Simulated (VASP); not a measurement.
**Ga₄P₃N: geometry relaxation (part 2 of 6)**

The same run, continued: Ga₄P₃N (8 atoms in the cell); Kohn-Sham DFT of a periodic cell, PBEsol, VASP PAW PBE potentials, recommended, no spin polarisation (VASP 6.6.1); cutoff 200 eV, 7×7×4 k-mesh, Gaussian smearing of 0.02 eV. 

Geometry of the input (Å; fractional positions):
```
-2.6077  2.6077  0.0000
-2.6077  -5.2155  2.6077
2.6077  2.6077  5.2155
Ga 0.0000  0.0000  0.0000
Ga 0.7500  0.5000  0.2500
Ga 0.5000  -0.0000  0.5000
Ga 0.2500  0.5000  0.7500
N  0.5625  0.1250  0.1875
P  0.3125  0.6250  0.4375
P  0.0625  0.1250  0.6875
P  0.8125  0.6250  0.9375
```

**OSZICAR, continued**
```
DAV:   1    -0.440103727038E+02   -0.40135E-02   -0.12533E+00  5510   0.704E+00    0.591E-01
DAV:   2    -0.440100300874E+02    0.34262E-03   -0.71689E-02  6696   0.277E+00    0.252E-01
DAV:   3    -0.440089966259E+02    0.10335E-02   -0.72514E-03  7646   0.727E-01    0.106E-01
DAV:   4    -0.440087256748E+02    0.27095E-03   -0.97392E-04  6584   0.542E-01    0.259E-02
DAV:   5    -0.440087301421E+02   -0.44673E-05   -0.27885E-04  5871   0.276E-01    0.137E-02
DAV:   6    -0.440087333618E+02   -0.32197E-05   -0.72870E-05  6520   0.101E-01    0.103E-02
DAV:   7    -0.440087339564E+02   -0.59465E-06   -0.14215E-05  5289   0.599E-02    0.611E-03
DAV:   8    -0.440087340463E+02   -0.89822E-07   -0.35344E-06  4415   0.427E-02
  18 F= -.44008734E+02 E0= -.44008668E+02  d E =-.237504E-02
       N       E                     dE             d eps       ncg     rms          rms(c)
DAV:   1    -0.440087831474E+02   -0.49191E-04   -0.14881E-02  5525   0.775E-01    0.636E-02
DAV:   2    -0.440087774806E+02    0.56667E-05   -0.83327E-04  6344   0.302E-01    0.272E-02
DAV:   3    -0.440087648134E+02    0.12667E-04   -0.91867E-05  7580   0.874E-02    0.114E-02
DAV:   4    -0.440087616093E+02    0.32041E-05   -0.13424E-05  6218   0.711E-02    0.334E-03
DAV:   5    -0.440087614952E+02    0.11405E-06   -0.37554E-06  4554   0.333E-02
  19 F= -.44008761E+02 E0= -.44008694E+02  d E =-.240249E-02
       N       E                     dE             d eps       ncg     rms          rms(c)
DAV:   1    -0.440087621567E+02   -0.54744E-06   -0.73012E-04  5509   0.172E-01    0.140E-02
DAV:   2    -0.440087619709E+02    0.18578E-06   -0.41316E-05  6464   0.690E-02    0.613E-03
DAV:   3    -0.440087614527E+02    0.51820E-06   -0.41273E-06  5414   0.215E-02
  20 F= -.44008761E+02 E0= -.44008694E+02  d E =-.240244E-02
       N       E                     dE             d eps       ncg     rms          rms(c)
DAV:   1    -0.440090589004E+02   -0.29693E-03   -0.24557E-01  5998   0.280E+00    0.166E-01
DAV:   2    -0.440094228428E+02   -0.36394E-03   -0.91121E-03  6910   0.881E-01    0.722E-02
DAV:   3    -0.440093725083E+02    0.50335E-04   -0.76717E-04  7094   0.246E-01    0.353E-02
DAV:   4    -0.440093487660E+02    0.23742E-04   -0.10471E-04  6816   0.177E-01    0.114E-02
DAV:   5    -0.440093477057E+02    0.10602E-05   -0.29614E-05  6128   0.106E-01    0.456E-03
DAV:   6    -0.440093482402E+02   -0.53441E-06   -0.11300E-05  5036   0.382E-02    0.363E-03
DAV:   7    -0.440093483094E+02   -0.69223E-07   -0.21333E-06  3711   0.213E-02
  21 F= -.44009348E+02 E0= -.44009286E+02  d E =-.586857E-03
       N       E                     dE             d eps       ncg     rms          rms(c)
DAV:   1    -0.440093593034E+02   -0.11063E-04   -0.54673E-03  6008   0.415E-01    0.250E-02
DAV:   2    -0.440093665539E+02   -0.72505E-05   -0.19265E-04  6888   0.125E-01    0.106E-02
DAV:   3    -0.440093653405E+02    0.12134E-05   -0.17098E-05  6778   0.288E-02    0.529E-03
DAV:   4    -0.440093646449E+02    0.69561E-06   -0.13461E-06  3272   0.207E-02
  22 F= -.44009365E+02 E0= -.44009301E+02  d E =-.603192E-03
       N       E                     dE             d eps       ncg     rms          rms(c)
DAV:   1    -0.440095143523E+02   -0.14901E-03   -0.32658E-02  5318   0.101E+00    0.697E-02
DAV:   2    -0.440095880942E+02   -0.73742E-04   -0.15670E-03  6314   0.359E-01    0.325E-02
DAV:   3    -0.440095737905E+02    0.14304E-04   -0.15597E-04  6594   0.153E-01    0.161E-02
DAV:   4    -0.440095703962E+02    0.33943E-05   -0.33904E-05  6640   0.131E-01    0.548E-03
DAV:   5    -0.440095712262E+02   -0.82998E-06   -0.13298E-05  5844   0.598E-02    0.272E-03
DAV:   6    -0.440095716208E+02   -0.39461E-06   -0.48048E-06  4829   0.210E-02
  23 F= -.44009572E+02 E0= -.44009506E+02  d E =-.206976E-03
       N       E                     dE             d eps       ncg     rms          rms(c)
DAV:   1    -0.440095758194E+02   -0.45932E-05   -0.74222E-04  5360   0.156E-01    0.105E-02
DAV:   2    -0.440095777636E+02   -0.19443E-05   -0.38751E-05  6378   0.699E-02    0.503E-03
DAV:   3    -0.440095774872E+02    0.27642E-06   -0.44627E-06  4955   0.334E-02
  24 F= -.44009577E+02 E0= -.44009511E+02  d E =-.212842E-03
       N       E                     dE             d eps       ncg     rms          rms(c)
DAV:   1    -0.440097417439E+02   -0.16398E-03   -0.14793E-02  5887   0.836E-01    0.856E-02
DAV:   2    -0.440096921786E+02    0.49565E-04   -0.11510E-03  6328   0.372E-01    0.391E-02
DAV:   3    -0.440096580346E+02    0.34144E-04   -0.14767E-04  7984   0.107E-01    0.157E-02
DAV:   4    -0.440096537140E+02    0.43207E-05   -0.23205E-05  6217   0.620E-02    0.433E-03
DAV:   5    -0.440096534584E+02    0.25555E-06   -0.53426E-06  5174   0.419E-02
  25 F= -.44009653E+02 E0= -.44009586E+02  d E =-.759712E-04
       N       E                     dE             d eps       ncg     rms          rms(c)
DAV:   1    -0.440096538505E+02   -0.13654E-06   -0.16070E-04  5847   0.900E-02    0.843E-03
DAV:   2    -0.440096534403E+02    0.41021E-06   -0.14017E-05  5798   0.436E-02    0.422E-03
DAV:   3    -0.440096531047E+02    0.33560E-06   -0.14132E-06  3042   0.193E-02
  26 F= -.44009653E+02 E0= -.44009586E+02  d E =-.756175E-04
       N       E                     dE             d eps       ncg     rms          rms(c)
DAV:   1    -0.440096536973E+02   -0.25704E-06   -0.30141E-05  5839   0.408E-02    0.387E-03
DAV:   2    -0.440096536188E+02    0.78498E-07   -0.25953E-06  3719   0.216E-02
  27 F= -.44009654E+02 E0= -.44009586E+02  d E =-.761316E-04
       N       E                     dE             d eps       ncg     rms          rms(c)
DAV:   1    -0.440097281759E+02   -0.74479E-04   -0.54453E-03  7050   0.541E-01    0.539E-02
DAV:   2    -0.440097016152E+02    0.26561E-04   -0.42143E-04  6550   0.225E-01    0.235E-02
DAV:   3    -0.440096903738E+02    0.11241E-04   -0.50821E-05  7466   0.525E-02    0.944E-03
DAV:   4    -0.440096890180E+02    0.13557E-05   -0.85137E-06  5685   0.322E-02    0.229E-03
DAV:   5    -0.440096891399E+02   -0.12188E-06   -0.17251E-06  3896   0.215E-02
  28 F= -.44009689E+02 E0= -.44009621E+02  d E =-.355211E-04
       N       E                     dE             d eps       ncg     rms          rms(c)
DAV:   1    -0.440096893382E+02   -0.32017E-06   -0.31729E-06  4147   0.172E-02    0.177E-03
DAV:   2    -0.440096893701E+02   -0.31907E-07   -0.53114E-07  2820   0.102E-02
  29 F= -.44009689E+02 E0= -.44009621E+02  d E =-.357513E-04
       N       E                     dE             d eps       ncg     rms          rms(c)
DAV:   1    -0.440097113135E+02   -0.21975E-04   -0.51886E-03  6256   0.370E-01    0.190E-02
DAV:   2    -0.440097187494E+02   -0.74359E-05   -0.11266E-04  6887   0.840E-02    0.797E-03
DAV:   3    -0.440097177032E+02    0.10462E-05   -0.65192E-06  6073   0.313E-02    0.468E-03
DAV:   4    -0.440097172662E+02    0.43696E-06   -0.14876E-06  3214   0.254E-02
  30 F= -.44009717E+02 E0= -.44009649E+02  d E =-.278961E-04
       N       E                     dE             d eps       ncg     rms          rms(c)
DAV:   1    -0.440097155574E+02    0.21458E-05   -0.34468E-03  6241   0.302E-01    0.160E-02
DAV:   2    -0.440097204818E+02   -0.49244E-05   -0.74985E-05  6408   0.733E-02    0.650E-03
DAV:   3    -0.440097199400E+02    0.54181E-06   -0.68627E-06  5665   0.401E-02
  31 F= -.44009720E+02 E0= -.44009651E+02  d E =-.305699E-04
       N       E                     dE             d eps       ncg     rms          rms(c)
DAV:   1    -0.440097308071E+02   -0.10325E-04   -0.44925E-03  5600   0.373E-01    0.192E-02
DAV:   2    -0.440097413922E+02   -0.10585E-04   -0.16833E-04  6864   0.106E-01    0.824E-03
DAV:   3    -0.440097410527E+02    0.33946E-06   -0.12313E-05  6004   0.235E-02    0.487E-03
DAV:   4    -0.440097405616E+02    0.49107E-06   -0.13383E-06  3233   0.184E-02
  32 F= -.44009741E+02 E0= -.44009672E+02  d E =-.206216E-04
       N       E                     dE             d eps       ncg     rms          rms(c)
DAV:   1    -0.440097401250E+02    0.92774E-06   -0.42133E-03  5605   0.363E-01    0.183E-02
DAV:   2    -0.440097496573E+02   -0.95323E-05   -0.15044E-04  6862   0.102E-01    0.790E-03
DAV:   3    -0.440097493270E+02    0.33026E-06   -0.11666E-05  6377   0.261E-02    0.448E-03
DAV:   4    -0.440097488832E+02    0.44379E-06   -0.11440E-06  3309   0.204E-02
  33 F= -.44009749E+02 E0= -.44009680E+02  d E =-.289432E-04
       N       E                     dE             d eps       ncg     rms          rms(c)
DAV:   1    -0.440097723382E+02   -0.23011E-04   -0.35267E-03  6221   0.435E-01    0.406E-02
DAV:   2    -0.440097624695E+02    0.98688E-05   -0.29208E-04  6448   0.183E-01    0.167E-02
DAV:   3    -0.440097578418E+02    0.46277E-05   -0.33017E-05  7796   0.433E-02    0.674E-03
DAV:   4    -0.440097569863E+02    0.85550E-06   -0.39049E-06  4518   0.297E-02
  34 F= -.44009757E+02 E0= -.44009688E+02  d E =-.810306E-05
```

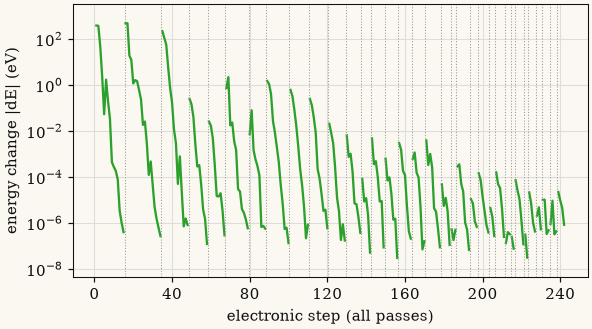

**Figure 1.** Convergence of the self-consistent field: energy change |dE| against the electronic step. Each stretch between dotted lines is the SCF of one geometry step of a relaxation. The 34 ionic steps take 2 to 19 electronic steps each. The density is held fixed in the first few steps, and dE rises again when its update begins.

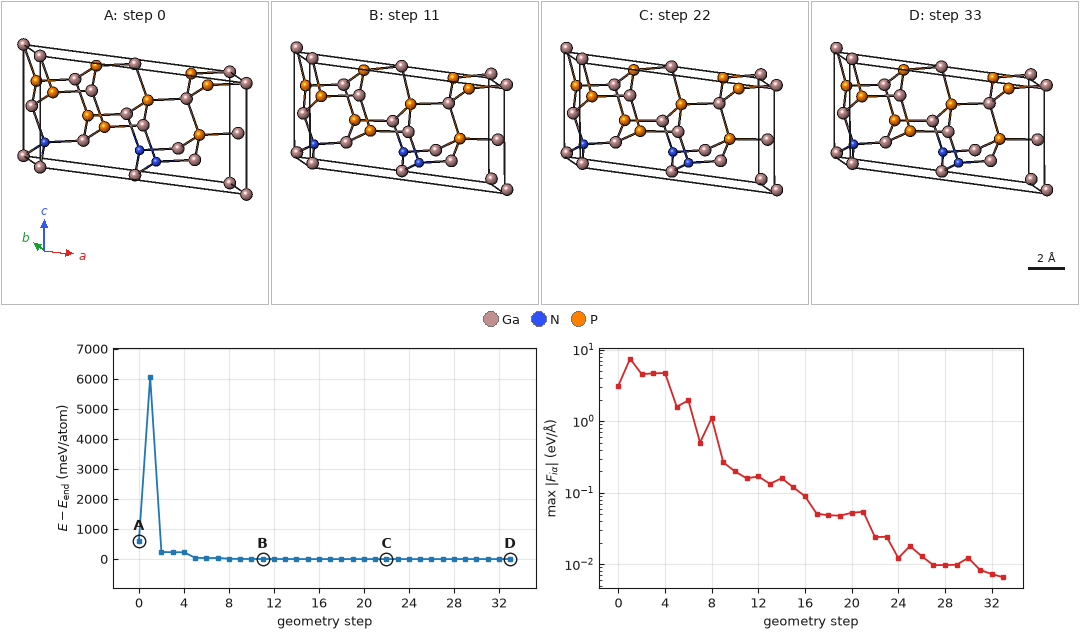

**Figure 2.** Frames of the relaxation (ball-and-stick view of the cell 2 times as large as that of the calculation, set on its symmetry axes, seen slightly off an axis) above the curves, on which the letters mark them (steps are counted from 0).

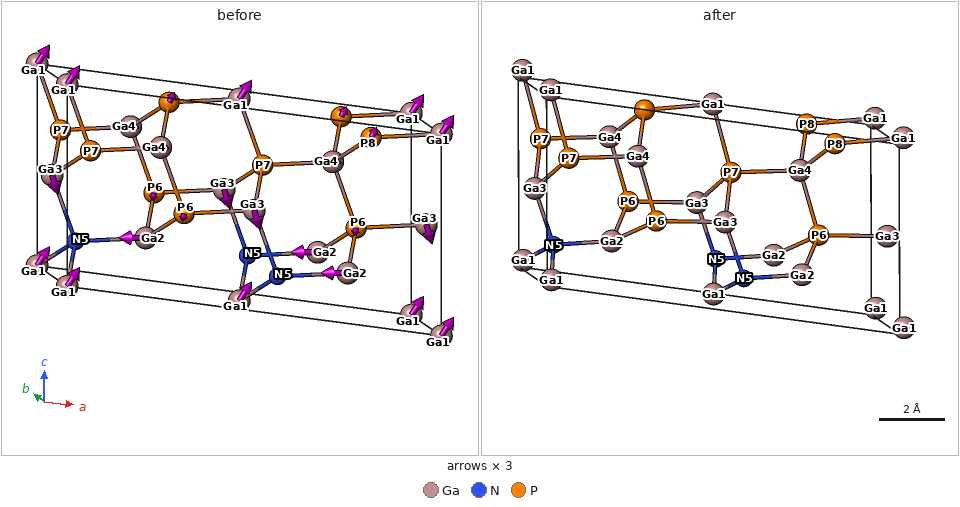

**Figure 3.** Before (left) and after (right) the relaxation, at one scale (ball-and-stick view of the cell 2 times as large as that of the calculation, set on its symmetry axes, seen slightly off an axis). The pink arrows give the displacements (without the part carried along by the change of the cell), magnified 3 times. The energy falls by 601 meV per atom in 33 geometry steps. The largest force component goes from 3.1 to 0.0066 eV/Å. The atom that moves furthest relative to the cell is Ga2 (0.30 Å). By element the largest moves are Ga 0.30 Å, P 0.12 Å, N 0.05 Å. Cell: a 12.231 → 11.532 Å (−5.7 %), b 3.688 → 3.473 Å (−5.8 %), c 6.388 → 6.016 Å (−5.8 %), β 100.0° → 100.4°. Volume −16.5 %. Distances before and after: Ga2–N5 2.258 → 1.877 Å, Ga3–N5 2.258 → 1.910 Å, Ga1–N5 2.258 → 1.972 Å, Ga4–P6 2.258 → 2.164 Å. Among the angles that change: N5–Ga1–N5 109.5° → 123.4°, Ga1–N5–Ga1 109.5° → 123.4°, P6–Ga2–P8 109.5° → 97.9°. The space group stays Cm (No. 8). (Atoms are counted from 1 in the order of the input.)

**Parts of OUTCAR**
```
SYSTEM = Ga4P3N
   PREC = Accurate
   ENCUT = 200
   EDIFF = 1E-6
   ISMEAR = 0
   LREAL = .False.
   LASPH = .True.
   NELM = 100
   ISIF = 3
   GGA = PS
   IBRION = 2
   NSW = 40
   EDIFFG = -0.01

 ion  position               nearest neighbor table
   1  0.000  0.000  0.000-   5 2.26   5 2.26   7 2.26   8 2.26
   2  0.750  0.500  0.250-   6 2.26   5 2.26   6 2.26   8 2.26
   3  0.500  0.000  0.500-   7 2.26   5 2.26   6 2.26   7 2.26
   4  0.250  0.500  0.750-   8 2.26   6 2.26   7 2.26   8 2.26
   5  0.562  0.125  0.188-   1 2.26   2 2.26   3 2.26   1 2.26
   6  0.312  0.625  0.438-   2 2.26   3 2.26   4 2.26   2 2.26
   7  0.062  0.125  0.688-   1 2.26   3 2.26   4 2.26   3 2.26
   8  0.812  0.625  0.938-   1 2.26   2 2.26   4 2.26   4 2.26

  LATTYP: Found a base centered monoclinic cell.
 ALAT       =    12.2313590900
 B/A-ratio  =     0.3015113446
 C/A-ratio  =     0.5222329679
 COS(beta)  =    -0.1740776560

  Lattice vectors:

 A1 = (  -5.2154690400,  -2.6077345200,   2.6077345200)
 A2 = (  -2.6077345200,  -5.2154690400,   2.6077345200)
 A3 = (   2.6077345200,   2.6077345200,   5.2154690400)

Analysis of symmetry for initial positions (statically):
=====================================================================
 Subroutine PRICEL returns:
 Original cell was already a primitive cell.

 Routine SETGRP: Setting up the symmetry group for a
 base centered monoclinic supercell.

 Subroutine GETGRP returns: Found  2 space group operations
 (whereof  2 operations were pure point group operations)
 out of a pool of  4 trial point group operations.

The static configuration has the point symmetry C_1h.

Analysis of symmetry for dynamics (positions and initial velocities):
=====================================================================
 Subroutine PRICEL returns:
 Original cell was already a primitive cell.

 Routine SETGRP: Setting up the symmetry group for a
 base centered monoclinic supercell.

 Subroutine GETGRP returns: Found  2 space group operations
 (whereof  2 operations were pure point group operations)
 out of a pool of  4 trial point group operations.

The dynamic configuration has the point symmetry C_1h.

 Subroutine INISYM returns: Found  2 space group operations
 (whereof  2 operations are pure point group operations),
 and found     1 'primitive' translations

----------------------------------------------------------------------------------------

                                     Primitive cell

  volume of cell :     141.8666

  direct lattice vectors                    reciprocal lattice vectors
    -2.607734520  2.607734520  0.000000000    -0.239671637  0.143802982  0.047934327
    -2.607734520 -5.215469040  2.607734520    -0.095868655 -0.095868655  0.095868655
     2.607734520  2.607734520  5.215469040     0.047934327  0.047934327  0.143802982

  length of vectors
     3.687893525  6.387618959  6.387618959     0.283583305  0.166049381  0.158980178

  position of ions in fractional coordinates (direct lattice)
     0.000000000  0.000000000  0.000000000
     0.750000000  0.500000000  0.250000000
     0.500000000  0.000000000  0.500000000
     0.250000000  0.500000000  0.750000000
     0.562500000  0.125000000  0.187500000
     0.312500000  0.625000000  0.437500000
     0.062500000  0.125000000  0.687500000
     0.812500000  0.625000000  0.937500000

  ion indices of the primitive-cell ions
   primitive index   ion index
                 1           1
                 2           2
                 3           3
                 4           4
                 5           5
                 6           6
                 7           7
                 8           8

----------------------------------------------------------------------------------------

 KPOINTS: Automatic mesh

Automatic generation of k-mesh.
 Grid dimensions read from file:
 generate k-points for:    7    7    4

 Generating k-lattice:

  Cartesian coordinates                     Fractional coordinates (reciprocal lattice)
    -0.034238805  0.020543283  0.006847761     0.142857143 -0.000000000  0.000000000
    -0.013695522 -0.013695522  0.013695522     0.000000000  0.142857143  0.000000000
     0.011983582  0.011983582  0.035950745     0.000000000 -0.000000000  0.250000000

  Length of vectors
     0.040511901  0.023721340  0.039745045

  Shift w.r.t. Gamma in fractional coordinates (k-lattice)
     0.000000000  0.000000000  0.000000000

 Subroutine IBZKPT returns following result:
 ===========================================

 Found     60 irreducible k-points:

 Following reciprocal coordinates:
            Coordinates               Weight
  0.000000  0.000000  0.000000      1.000000
  0.142857 -0.000000  0.000000      4.000000
  0.285714 -0.000000  0.000000      4.000000
  0.428571  0.000000  0.000000      4.000000
  0.000000  0.142857  0.000000      2.000000
  0.142857  0.142857 -0.000000      4.000000
  0.285714  0.142857  0.000000      4.000000
  0.428571  0.142857 -0.000000      4.000000
 -0.428571  0.142857  0.000000      4.000000
 -0.285714  0.142857  0.000000      2.000000
  0.000000  0.285714  0.000000      2.000000
  0.142857  0.285714 -0.000000      4.000000
  0.285714  0.285714  0.000000      4.000000
  0.428571  0.285714  0.000000      2.000000
  0.000000  0.428571 -0.000000      2.000000
  0.142857  0.428571  0.000000      2.000000
  0.000000  0.000000  0.250000      2.000000
  0.142857 -0.000000  0.250000      4.000000
  0.285714 -0.000000  0.250000      4.000000
  0.428571 -0.000000  0.250000      4.000000
 -0.428571 -0.000000  0.250000      4.000000
 -0.285714  0.000000  0.250000      4.000000
 -0.142857  0.000000  0.250000      4.000000
  0.000000  0.142857  0.250000      2.000000
 [... further k-points ...]
```

(Continued in part 3 of 6.)

The PBEsol cell relaxation behind this (8 atoms in its input) took 10 min (wall time) on 2 MPI ranks of Intel Xeon Platinum 8488C (Sapphire Rapids). The command was `mpirun -np 2 vasp_std > vasp.out`. The host was shared with other jobs, which can slow a run.

Checking the settings:

There is a fault in the input of the VASP run above. ENCUT = 200 eV lies below the default cutoff (ENMAX) of the N potential. An incomplete basis shows most in the stress, where it acts as a false pressure (Pulay stress), and so also in a relaxed cell. The usual choice for stresses is about 1.3 times the largest ENMAX.

So the calculation was run again with this line in the INCAR, and nothing else changed:

```
ENCUT = 520
```

|  | first run | second run |
| --- | --- | --- |
| relaxed volume per atom (Å³) | 14.81 | 17.63 |
| relaxed length of the first cell vector (Å) | 3.473 | 3.686 |
| relaxed length of the second cell vector (Å) | 6.022 | 6.370 |
| relaxed length of the third cell vector (Å) | 6.016 | 6.381 |

With the change the relaxed volume per atom grows by 2.82 Å³ (19 %). As far as this setting goes, the second run's values are the better ones. The other settings and the input cell are as before, and weren't tested.

Both runs used VASP 6.6.1, the later one in a build with local bug fixes that don't change this comparison. The second took 27 min on one core of an Intel Xeon 6975P-C, on a shared host.
